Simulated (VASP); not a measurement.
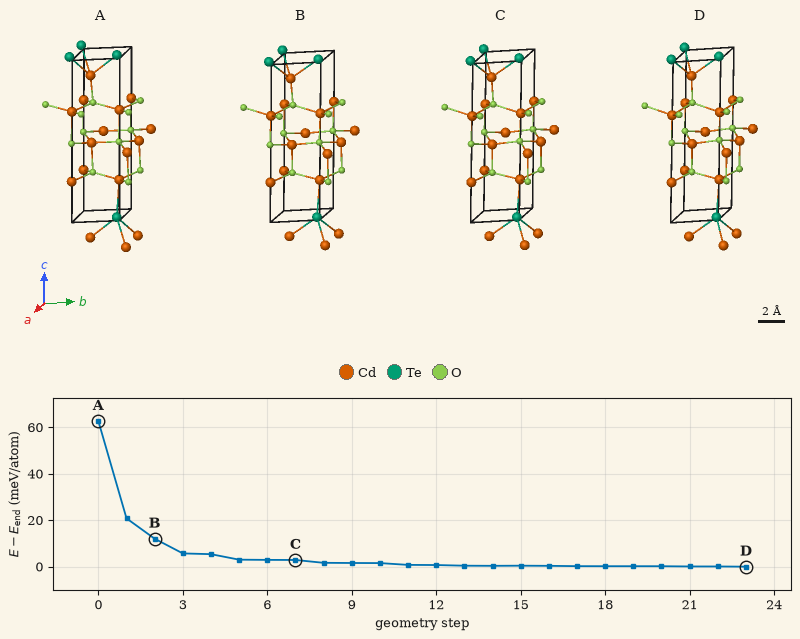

Frames of a relaxation of a crystal of Cd4TeO3 (a generated structure, set up in P1), marked on the history of the run. The picture is a ball-and-stick view of the reduced cell, seen slightly off an axis. Lengths and directions refer to the drawn axes.

The run lets cell and atoms move.

The calculation used Kohn-Sham DFT of a periodic cell, PBE, VASP PAW PBE potentials, recommended (VASP 6.6.1).

Input file:
```
ALGO = Fast
EDIFF = 1E-5
EDIFFG = -0.03
ENCUT = 520
GGA = PE
IBRION = 2
ISIF = 3
ISMEAR = 0
ISYM = 0
KPAR = 4
LASPH = T
LCHARG = F
LREAL = Auto
LWAVE = F
NELM = 80
NSW = 110
PREC = Normal
SIGMA = 0.15
```

Launched with:
```bash
cat potpaw_PBE.64/Cd/POTCAR potpaw_PBE.64/Te/POTCAR potpaw_PBE.64/O/POTCAR > POTCAR
mpirun -np 4 vasp_std > vasp.out
```

### Describe the path.

The energy falls by 62.7 meV per atom in 23 geometry steps. Largest force component: 1.1 eV/Å at the start, 0.02 eV/Å at the end. The pressure goes from −0.37 to 0.00 GPa. The largest move relative to the cell is that of a Cd atom, 0.17 Å along [3 1 −2]. By element the largest moves are Cd 0.17 Å, O 0.14 Å, Te 0.10 Å. The drawn cell changes as follows: a 3.782 → 3.844 Å (+1.6 %), b 3.802 → 3.836 Å (+0.9 %), c 13.057 → 12.936 Å (−0.9 %), α 90.7° → 89.1°, β 90.3° → 90.7°, γ 116.9° → 119.9°; the volume changes by −1.2 %. Some distances before and after: Cd–O 2.562 → 2.244 Å, Cd–Te 3.018 → 2.808 Å, Cd–O 2.473 → 2.265 Å, Cd–O 2.432 → 2.295 Å. Bond angles that change, for instance: O–Cd–O 121.5° → 113.1°, Cd–O–Cd 121.5° → 113.1°, O–Cd–O 93.9° → 102.2°. The space group stays P1 (No. 1). From step 0 to 2: a Cd atom moves most (0.11 Å), volume −1.4 %, energy −50.7 meV per atom. From step 2 to 7: Cd and O atoms move most (0.06 Å), volume +0.7 %, energy −9.2 meV per atom. From step 7 to 23: an O atom moves most (0.07 Å), volume −0.5 %, energy −2.9 meV per atom.

```csv
step,"E − E(0), meV/atom","largest force component, eV/Å","pressure, GPa","volume, Å³/atom"
0,0.00,1.0950,-0.37,20.929
1,-41.90,0.8164,-0.74,20.769
2,-50.67,0.5357,-0.21,20.638
3,-57.00,0.2206,0.33,20.515
4,-57.32,0.2327,0.55,20.482
5,-59.69,0.1238,-0.18,20.706
6,-59.79,0.1252,-0.64,20.809
7,-59.82,0.1164,-0.53,20.773
8,-61.05,0.1218,-0.05,20.630
9,-61.12,0.1530,0.34,20.532
10,-61.16,0.1440,0.30,20.563
11,-61.94,0.0655,0.03,20.632
12,-62.00,0.0695,-0.02,20.658
13,-62.29,0.0497,0.02,20.666
14,-62.34,0.0447,0.03,20.669
15,-62.28,0.0921,0.07,20.677
16,-62.35,0.0508,0.03,20.671
17,-62.49,0.0330,-0.04,20.692
18,-62.51,0.0326,-0.07,20.701
19,-62.51,0.0654,-0.12,20.719
20,-62.52,0.0398,-0.11,20.708
21,-62.62,0.0387,0.08,20.657
22,-62.62,0.0390,0.12,20.641
23,-62.71,0.0201,0.00,20.675
```

Run time: the PBE cell relaxation behind this (8 atoms in its input) took 5.9 min of wall time on 4 MPI ranks of Intel Xeon Platinum 8559C (Emerald Rapids). The host was shared, so the time is rough.

Follow-up:

There is a warning in the output of the VASP run above:

```
You have a (more or less) 'small supercell' and for smaller cells
it is recommended to use the reciprocal-space projection scheme!
The real-space optimization is not efficient for small cells and it
is also less accurate ...
Therefore, set LREAL=.FALSE. in the INCAR file.
```

LREAL = Auto evaluates the projectors on a real-space grid. That approximation is meant to save time in large cells, and LREAL = .FALSE. avoids its error.

The run was repeated with this line in the INCAR, all else as before:

```
LREAL = .FALSE.
```

The warning no longer appears.

|  | first run | second run |
| --- | --- | --- |
| relaxed volume per atom (Å³) | 20.68 | 20.67 |
| relaxed length of the first cell vector (Å) | 3.844 | 3.847 |
| relaxed length of the second cell vector (Å) | 3.836 | 3.840 |
| relaxed length of the third cell vector (Å) | 12.936 | 12.918 |

Here the values hardly move, which could only be known by checking. The table's cell vectors are those of the input file, which needn't be the axes named or drawn above.

Both runs used VASP 6.6.1, the later one in a build with local bug fixes. The second took 21 min on one core of an Intel Xeon 6975P-C, on a shared host.
